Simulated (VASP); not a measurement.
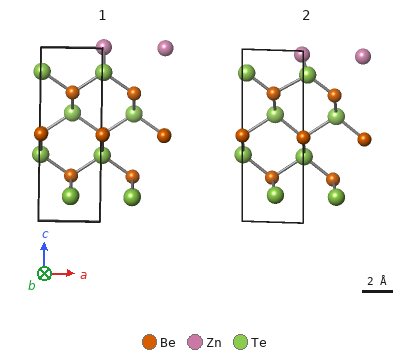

Two geometries of crystalline Be3ZnTe4 (a generated structure, set up in P1), drawn at one scale. One is the start of a relaxation, the other its converged end. The picture is a ball-and-stick view of the cell of the calculation, reduced to other axes, repeated 2 × 1 × 1 with one cell outlined, seen along the b axis. Lengths and directions refer to the drawn axes.

All numbers below come from VASP, Kohn-Sham DFT of a periodic cell, PBE, VASP PAW PBE potentials, recommended. Set-up: plane-wave cutoff 520 eV; k-point mesh 4 × 4 × 2; occupations gaussian; smearing width 0.05 eV; no spin polarisation.

> Which of the two is the end point?

Structure 1 is the relaxed one. The run lets cell and atoms move. The Zn atom moves most relative to the cell: 0.30 Å along [3 0 2]. Largest moves by element: Zn 0.30 Å, Te 0.23 Å, Be 0.13 Å. The drawn cell changes as follows: a 4.070 → 4.105 Å (+0.9 %), b 4.135 → 4.106 Å (−0.7 %), c 11.479 → 11.583 Å (+0.9 %), α 91.8° → 90.1°, β 91.8° → 90.0°, γ 90.7° → 90.0°; the volume changes by +1.2 %. Near-neighbour distances that change, for instance: Te–Zn 3.018 → 2.635 Å, Te–Zn 2.378 → 2.632 Å, Be–Te 2.257 → 2.470 Å, Be–Te 2.622 → 2.482 Å. Bond angles that change, for instance: Be–Te–Zn 97.1° → 109.9°, Zn–Te–Zn 89.8° → 102.4°, Te–Zn–Te 89.8° → 102.4°. The space group stays P1 (No. 1). After 19 geometry steps the energy has fallen by 125 meV per atom. Largest force component: 2.1 eV/Å at the start, 0.029 eV/Å at the end. The pressure goes from 1.81 to 0.02 GPa.

Cost: the PBE cell relaxation behind this (8 atoms in its input) took 7.1 min (wall time) on one MPI rank of Intel Xeon Platinum 8488C (Sapphire Rapids). Command: `mpirun -np 1 vasp_std > vasp.out`. The host was shared with other jobs, which can slow a run.

A second look at the settings:

The output of the VASP run above holds a warning:

```
You have a (more or less) 'small supercell' and for smaller cells
it is recommended to use the reciprocal-space projection scheme!
The real-space optimization is not efficient for small cells and it
is also less accurate ...
Therefore, set LREAL=.FALSE. in the INCAR file.
```

LREAL = Auto evaluates the projectors on a real-space grid. That approximation is meant to save time in large cells, and LREAL = .FALSE. avoids its error.

The run was repeated with this line in the INCAR, all else as before:

```
LREAL = .FALSE.
```

The warning no longer appears.

|  | first run | second run |
| --- | --- | --- |
| relaxed length of the first cell vector (Å) | 4.106 | 4.107 |
| relaxed length of the second cell vector (Å) | 4.105 | 4.109 |
| relaxed length of the third cell vector (Å) | 11.583 | 11.591 |

Here the values hardly move, which could only be known by checking. The table's cell vectors are those of the input file, which needn't be the axes named or drawn above.

Both runs used VASP 6.6.1, the later one in a build with local bug fixes. The second took 295 s on one core of an Intel Xeon 6975P-C, on a shared host.
